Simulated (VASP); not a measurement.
# Run report: BaZrO3, geometry relaxation (part 3 of 5)

Continued. System: BaZrO3 (slab, 10 atoms in the cell). Method: Kohn-Sham DFT of a periodic cell, PBE, VASP PAW PBE potentials, recommended, no spin polarisation (VASP 6.6.1); cutoff 520 eV, 6×6×1 k-mesh, Gaussian smearing of 0.03 eV. 

Geometry of the input (Å; fractional positions):
```
4.2350  0.0000  0.0000
0.0000  4.2350  0.0000
0.0000  0.0000  11.3524
Ba 0.0000  0.0000  0.2202
Ba 0.0000  0.0000  0.5933
O  0.5000  0.5000  0.2202
O  0.0000  0.5000  0.4067
O  0.5000  0.0000  0.4067
O  0.5000  0.5000  0.5933
O  0.0000  0.5000  0.7798
O  0.5000  0.0000  0.7798
Zr 0.5000  0.5000  0.4067
Zr 0.5000  0.5000  0.7798
```

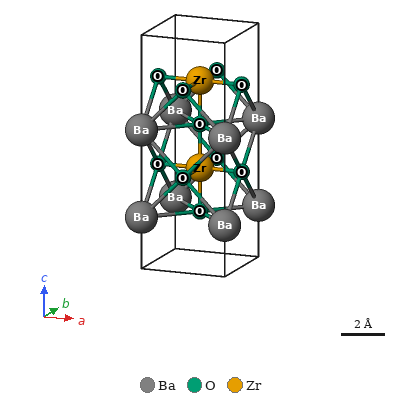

**Figure 1.** The input geometry (ball-and-stick view of the cell of the calculation, seen slightly off an axis).

Parts of OUTCAR, continued
```
 -----------------------------------------------------------------------------------
    total drift:                                0.000000     -0.000000      0.155190

  FREE ENERGIE OF THE ION-ELECTRON SYSTEM (eV)
  ---------------------------------------------------
  free  energy   TOTEN  =       -81.1912574496 eV

  energy  without entropy=      -81.1912574496  energy(sigma->0) =      -81.19125745

--------------------------------------- Ionic step        3  -------------------------------------------

 number of electron      79.9999976 magnetization

------------------------ aborting loop because EDIFF is reached ----------------------------------------

 vacuum level on the upper side and lower side of the slab       (xc-potential included)         0.243        -4.466

  FORCE on cell =-STRESS in cart. coord.  units (eV):
  Direction    XX          YY          ZZ          XY          YZ          ZX
  --------------------------------------------------------------------------------------
  -------------------------------------------------------------------------------------
  Total       -5.2859409     -5.2859409     -2.7813085      0.0000000      0.0000000     -0.0000000
  in kB      -41.5956267    -41.5956267    -21.8864102      0.0000000      0.0000000     -0.0000000
  external PRESSURE =     -35.0258879 kB  Pullay stress =       0.0000000 kB

 VOLUME and BASIS-vectors are now :
 -----------------------------------------------------------------------------
  energy-cutoff  :      520.00
  volume of cell :      203.60
      direct lattice vectors                 reciprocal lattice vectors
     4.234950000  0.000000000  0.000000000     0.236130297  0.000000000  0.000000000
     0.000000000  4.234950000  0.000000000     0.000000000  0.236130297  0.000000000
     0.000000000  0.000000000 11.352425000     0.000000000  0.000000000  0.088086907

 POSITION                                       TOTAL-FORCE (eV/Angst)
 -----------------------------------------------------------------------------------
      0.00000      0.00000      2.54177        -0.000000      0.000000      0.802363
      0.00000      0.00000      6.76791         0.000000      0.000000      1.059686
      2.11748      2.11748      2.49567         0.000000     -0.000000     -0.109545
      0.00000      2.11748      4.61160         0.000000      0.000000     -0.306441
      2.11748      0.00000      4.61160         0.000000      0.000000     -0.306441
      2.11748      2.11748      6.78454         0.000000      0.000000     -0.918393
      0.00000      2.11748      8.85405         0.000000      0.000000     -0.308332
      2.11748      0.00000      8.85405         0.000000     -0.000000     -0.308332
      2.11748      2.11748      4.57480         0.000000     -0.000000      0.068331
      2.11748      2.11748      8.78362         0.000000      0.000000      0.327103
 -----------------------------------------------------------------------------------
    total drift:                                0.000000     -0.000000      0.152916

  FREE ENERGIE OF THE ION-ELECTRON SYSTEM (eV)
  ---------------------------------------------------
  free  energy   TOTEN  =       -81.1930449984 eV

  energy  without entropy=      -81.1930449984  energy(sigma->0) =      -81.19304500

[... ionic steps 4 to 15 ...]

--------------------------------------- Ionic step       16  -------------------------------------------

 number of electron      79.9999975 magnetization

------------------------ aborting loop because EDIFF is reached ----------------------------------------

  FORCE on cell =-STRESS in cart. coord.  units (eV):
  Direction    XX          YY          ZZ          XY          YZ          ZX
  --------------------------------------------------------------------------------------
  -------------------------------------------------------------------------------------
  Total       -3.1353669     -3.1353669     -0.4050573      0.0000000      0.0000000      0.0000000
  in kB      -24.6725332    -24.6725332     -3.1874387      0.0000000      0.0000000      0.0000000
  external PRESSURE =     -17.5108350 kB  Pullay stress =       0.0000000 kB

 VOLUME and BASIS-vectors are now :
 -----------------------------------------------------------------------------
  energy-cutoff  :      520.00
  volume of cell :      203.60
      direct lattice vectors                 reciprocal lattice vectors
     4.234950000  0.000000000  0.000000000     0.236130297  0.000000000  0.000000000
     0.000000000  4.234950000  0.000000000     0.000000000  0.236130297  0.000000000
     0.000000000  0.000000000 11.352425000     0.000000000  0.000000000  0.088086907

 POSITION                                       TOTAL-FORCE (eV/Angst)
 -----------------------------------------------------------------------------------
      0.00000      0.00000      2.67482         0.000000      0.000000     -0.003962
      0.00000      0.00000      6.88868         0.000000     -0.000000      0.001787
      2.11748      2.11748      2.51046         0.000000      0.000000      0.006045
      0.00000      2.11748      4.58185         0.000000      0.000000      0.010428
      2.11748      0.00000      4.58185         0.000000      0.000000      0.010428
      2.11748      2.11748      6.75852         0.000000      0.000000     -0.014947
      0.00000      2.11748      8.79736         0.000000     -0.000000     -0.007740
      2.11748      0.00000      8.79736         0.000000      0.000000     -0.007740
      2.11748      2.11748      4.54448        -0.000000      0.000000     -0.025102
      2.11748      2.11748      8.74423         0.000000      0.000000      0.030802
 -----------------------------------------------------------------------------------
    total drift:                                0.000000     -0.000000      0.064836

  FREE ENERGIE OF THE ION-ELECTRON SYSTEM (eV)
  ---------------------------------------------------
  free  energy   TOTEN  =       -81.3454301707 eV

  energy  without entropy=      -81.3454301707  energy(sigma->0) =      -81.34543017

--------------------------------------- Ionic step       17  -------------------------------------------

 number of electron      79.9999974 magnetization

------------------------ aborting loop because EDIFF is reached ----------------------------------------

  FORCE on cell =-STRESS in cart. coord.  units (eV):
  Direction    XX          YY          ZZ          XY          YZ          ZX
  --------------------------------------------------------------------------------------
  -------------------------------------------------------------------------------------
  Total       -3.1412518     -3.1412518     -0.4597221      0.0000000      0.0000000     -0.0000000
  in kB      -24.7188417    -24.7188417     -3.6176019      0.0000000      0.0000000     -0.0000000
  external PRESSURE =     -17.6850951 kB  Pullay stress =       0.0000000 kB

 VOLUME and BASIS-vectors are now :
 -----------------------------------------------------------------------------
  energy-cutoff  :      520.00
  volume of cell :      203.60
      direct lattice vectors                 reciprocal lattice vectors
     4.234950000  0.000000000  0.000000000     0.236130297  0.000000000  0.000000000
     0.000000000  4.234950000  0.000000000     0.000000000  0.236130297  0.000000000
     0.000000000  0.000000000 11.352425000     0.000000000  0.000000000  0.088086907

 POSITION                                       TOTAL-FORCE (eV/Angst)
 -----------------------------------------------------------------------------------
      0.00000      0.00000      2.67571        -0.000000     -0.000000     -0.002221
      0.00000      0.00000      6.88771        -0.000000     -0.000000     -0.001054
      2.11748      2.11748      2.51044         0.000000     -0.000000     -0.010181
      0.00000      2.11748      4.58389        -0.000000     -0.000000     -0.011326
      2.11748      0.00000      4.58389        -0.000000     -0.000000     -0.011326
      2.11748      2.11748      6.75739         0.000000     -0.000000      0.033541
      0.00000      2.11748      8.79567        -0.000000      0.000000      0.010967
      2.11748      0.00000      8.79567        -0.000000     -0.000000      0.010967
      2.11748      2.11748      4.54324        -0.000000      0.000000      0.032248
      2.11748      2.11748      8.74599        -0.000000     -0.000000     -0.051613
 -----------------------------------------------------------------------------------
    total drift:                                0.000000     -0.000000      0.065231

  FREE ENERGIE OF THE ION-ELECTRON SYSTEM (eV)
  ---------------------------------------------------
  free  energy   TOTEN  =       -81.3453864869 eV

  energy  without entropy=      -81.3453864869  energy(sigma->0) =      -81.34538649

--------------------------------------- Ionic step       18  -------------------------------------------

 number of electron      79.9999974 magnetization

 dipolmoment           0.000000      0.000000      0.194748 electrons x Angstroem

 Free energy of the ion-electron system (eV)
  ---------------------------------------------------
  ext. energy  EPLUGINS =         0.00000000
  ---------------------------------------------------
  free energy    TOTEN  =       -81.34546306 eV

  energy without entropy =      -81.34546306  energy(sigma->0) =      -81.34546306

 E-fermi :   2.2251     XC(G=0):  -8.6537

 val. band max:        2.0325972898   @ k =   0.5000   0.5000   0.0000
 cond. band min:       4.5455270123   @ k =   0.0000   0.0000   0.0000
 fundamental gap:      2.5129297225
 Fermi energy:         2.2250614406

 k-point     1 :       0.0000    0.0000    0.0000
  band No.  band energies     occupation
      1     -45.8745      2.00000
      2     -45.7631      2.00000
      3     -24.7187      2.00000
      4     -24.3488      2.00000
      5     -23.9647      2.00000
      6     -23.9122      2.00000
      7     -23.9122      2.00000
      8     -23.8687      2.00000
      9     -23.8687      2.00000
     10     -23.7083      2.00000
     11     -15.1267      2.00000
     12     -14.7652      2.00000
     13     -14.5065      2.00000
     14     -14.3233      2.00000
     15     -14.0494      2.00000
     16     -13.5090      2.00000
     17      -9.8579      2.00000
     18      -9.7185      2.00000
     19      -9.7185      2.00000
     20      -8.9235      2.00000
     21      -8.9235      2.00000
     22      -8.7473      2.00000
     23      -1.5383      2.00000
     24      -0.4738      2.00000
     25      -0.4738      2.00000
     26      -0.2206      2.00000
     27      -0.2017      2.00000
     28      -0.2017      2.00000
     29      -0.1017      2.00000
     30       0.3893      2.00000
     31       0.4620      2.00000
     32       0.4620      2.00000
     33       0.5663      2.00000
     34       0.5663      2.00000
     35       0.6968      2.00000
     36       0.8169      2.00000
     37       0.9504      2.00000
     38       0.9504      2.00000
     39       1.5016      2.00000
     40       1.5016      2.00000
     41       4.5455      0.00000
     42       4.6294      0.00000
     43       5.0395      0.00000
     44       5.0738      0.00000
     45       5.0738      0.00000
     46       5.8830      0.00000
     47       6.2383      0.00000
     48       6.2383      0.00000

 k-point     2 :       0.1667    0.0000    0.0000
  band No.  band energies     occupation
      1     -45.8739      2.00000
      2     -45.7624      2.00000
      3     -24.7119      2.00000
      4     -24.3398      2.00000
      5     -23.9882      2.00000
      6     -23.9473      2.00000
      7     -23.9361      2.00000
      8     -23.9107      2.00000
      9     -23.8674      2.00000
     10     -23.6827      2.00000
     11     -15.0422      2.00000
     12     -14.6402      2.00000
     13     -14.5258      2.00000
     14     -14.2440      2.00000
     15     -13.9205      2.00000
     16     -13.5444      2.00000
     17      -9.8885      2.00000
     18      -9.7027      2.00000
     19      -9.6914      2.00000
     20      -8.9211      2.00000
     21      -8.9027      2.00000
     22      -8.7688      2.00000
     23      -1.5546      2.00000
     24      -1.0561      2.00000
     25      -0.6622      2.00000
     26      -0.5679      2.00000
     27      -0.3663      2.00000
     28      -0.2382      2.00000
     29      -0.1439      2.00000
     30       0.0266      2.00000
     31       0.2573      2.00000
     32       0.2981      2.00000
     33       0.4485      2.00000
     34       0.5323      2.00000
     35       0.6831      2.00000
     36       0.8467      2.00000
     37       0.8641      2.00000
     38       0.9709      2.00000
     39       1.1287      2.00000
     40       1.3203      2.00000
     41       4.8583      0.00000
     42       5.1058      0.00000
     43       5.1450      0.00000
     44       5.3378      0.00000
     45       5.5862      0.00000
     46       6.2146      0.00000
     47       6.2746      0.00000
     48       6.4632      0.00000

 k-point     3 :       0.3333    0.0000    0.0000
  band No.  band energies     occupation
      1     -45.8726      2.00000
      2     -45.7610      2.00000
      3     -24.7020      2.00000
      4     -24.3204      2.00000
      5     -24.0815      2.00000
      6     -24.0400      2.00000
      7     -23.9673      2.00000
      8     -23.9077      2.00000
      9     -23.8648      2.00000
     10     -23.6573      2.00000
     11     -15.0092      2.00000
     12     -14.5732      2.00000
     13     -14.2468      2.00000
     14     -14.1848      2.00000
     15     -13.6100      2.00000
     16     -13.5154      2.00000
     17      -9.9254      2.00000
     18      -9.6707      2.00000
     19      -9.6599      2.00000
     20      -8.9060      2.00000
     21      -8.8603      2.00000
     22      -8.8205      2.00000
     23      -1.7962      2.00000
     24      -1.6705      2.00000
     25      -1.5494      2.00000
     26      -1.1694      2.00000
     27      -0.7738      2.00000
     28      -0.7184      2.00000
     29      -0.6725      2.00000
     30      -0.1640      2.00000
     31      -0.0252      2.00000
     32      -0.0191      2.00000
     33       0.2543      2.00000
     34       0.6401      2.00000
     35       0.6915      2.00000
     36       0.6992      2.00000
     37       0.7866      2.00000
     38       1.0504      2.00000
     39       1.1143      2.00000
     40       1.1734      2.00000
     41       5.3078      0.00000
     42       5.3868      0.00000
     43       6.0310      0.00000
     44       6.2143      0.00000
     45       6.3565      0.00000
     46       6.6461      0.00000
     47       6.6878      0.00000
     48       6.8996      0.00000

 k-point     4 :       0.5000    0.0000    0.0000
  band No.  band energies     occupation
      1     -45.8720      2.00000
      2     -45.7603      2.00000
      3     -24.6995      2.00000
      4     -24.3090      2.00000
      5     -24.1313      2.00000
      6     -24.0829      2.00000
      7     -23.9742      2.00000
      8     -23.9062      2.00000
      9     -23.8635      2.00000
     10     -23.6492      2.00000
     11     -15.0192      2.00000
     12     -14.5945      2.00000
     13     -14.1877      2.00000
     14     -13.9968      2.00000
     15     -13.6400      2.00000
     16     -13.2804      2.00000
     17      -9.9375      2.00000
     18      -9.6546      2.00000
     19      -9.6490      2.00000
     20      -8.8811      2.00000
     21      -8.8627      2.00000
     22      -8.8387      2.00000
     23      -2.3248      2.00000
     24      -1.9331      2.00000
     25      -1.7971      2.00000
     26      -1.5282      2.00000
     27      -0.9270      2.00000
     28      -0.8824      2.00000
     29      -0.8116      2.00000
     30      -0.1576      2.00000
     31      -0.1453      2.00000
     32      -0.1245      2.00000
     33       0.1477      2.00000
     34       0.6071      2.00000
     35       0.6349      2.00000
     36       0.7296      2.00000
     37       0.8066      2.00000
     38       0.9975      2.00000
     39       1.0573      2.00000
     40       1.2640      2.00000
     41       5.3978      0.00000
     42       5.8889      0.00000
     43       6.0915      0.00000
     44       6.4094      0.00000
     45       6.8005      0.00000
     46       6.9846      0.00000
     47       7.2047      0.00000
     48       7.2826      0.00000
```

(Continued in part 4 of 5.)

The PBE relaxation behind this (10 atoms in its input) took 5 min of wall time on 4 MPI ranks of Intel Xeon Platinum 8488C (Sapphire Rapids). The command was `mpirun -np 4 vasp_std > vasp.out`. The host was shared with other jobs.

A second look at the settings:

There is a warning in the output of the VASP run above:

```
The minimum charge density times volume of the cell along the axis
of the dipole correction is larger 1E-1, which could mean that your
workfunction is not accurate as there is no field free region in
your cell. Please consider either increasing the size of your cell
along the dipole correction (vacuum dimension) or perhaps
increasing the precision of your calculation.
```

The vacuum is too thin. The density hasn't died away where the dipole correction puts its step in the potential, so the correction isn't reliable.

The run was repeated with 8 Å more vacuum, the slab at the cell's centre, and this line in the INCAR, and nothing else changed:

```
DIPOL = 0.5 0.5 0.5
```

The warning no longer appears.

|  | first run | second run |
| --- | --- | --- |
| dipole moment along the normal (e·Å) | 0.195 | 0.174 |
| gap on the k mesh (eV) | 2.51 | 2.24 |
| energy per atom, σ → 0 (eV) | -8.1345 | -8.1336 |

With the change the gap falls by 0.27 eV and the dipole moment falls by 0.021 e·Å. As far as this setting goes, the second run's values are the better ones. The other settings are as before, and weren't tested.

Both runs used VASP 6.6.1, the later one in a build with local bug fixes that don't change this comparison. The second took 34 min on one core of an Intel Xeon 6975P-C, on a shared host.
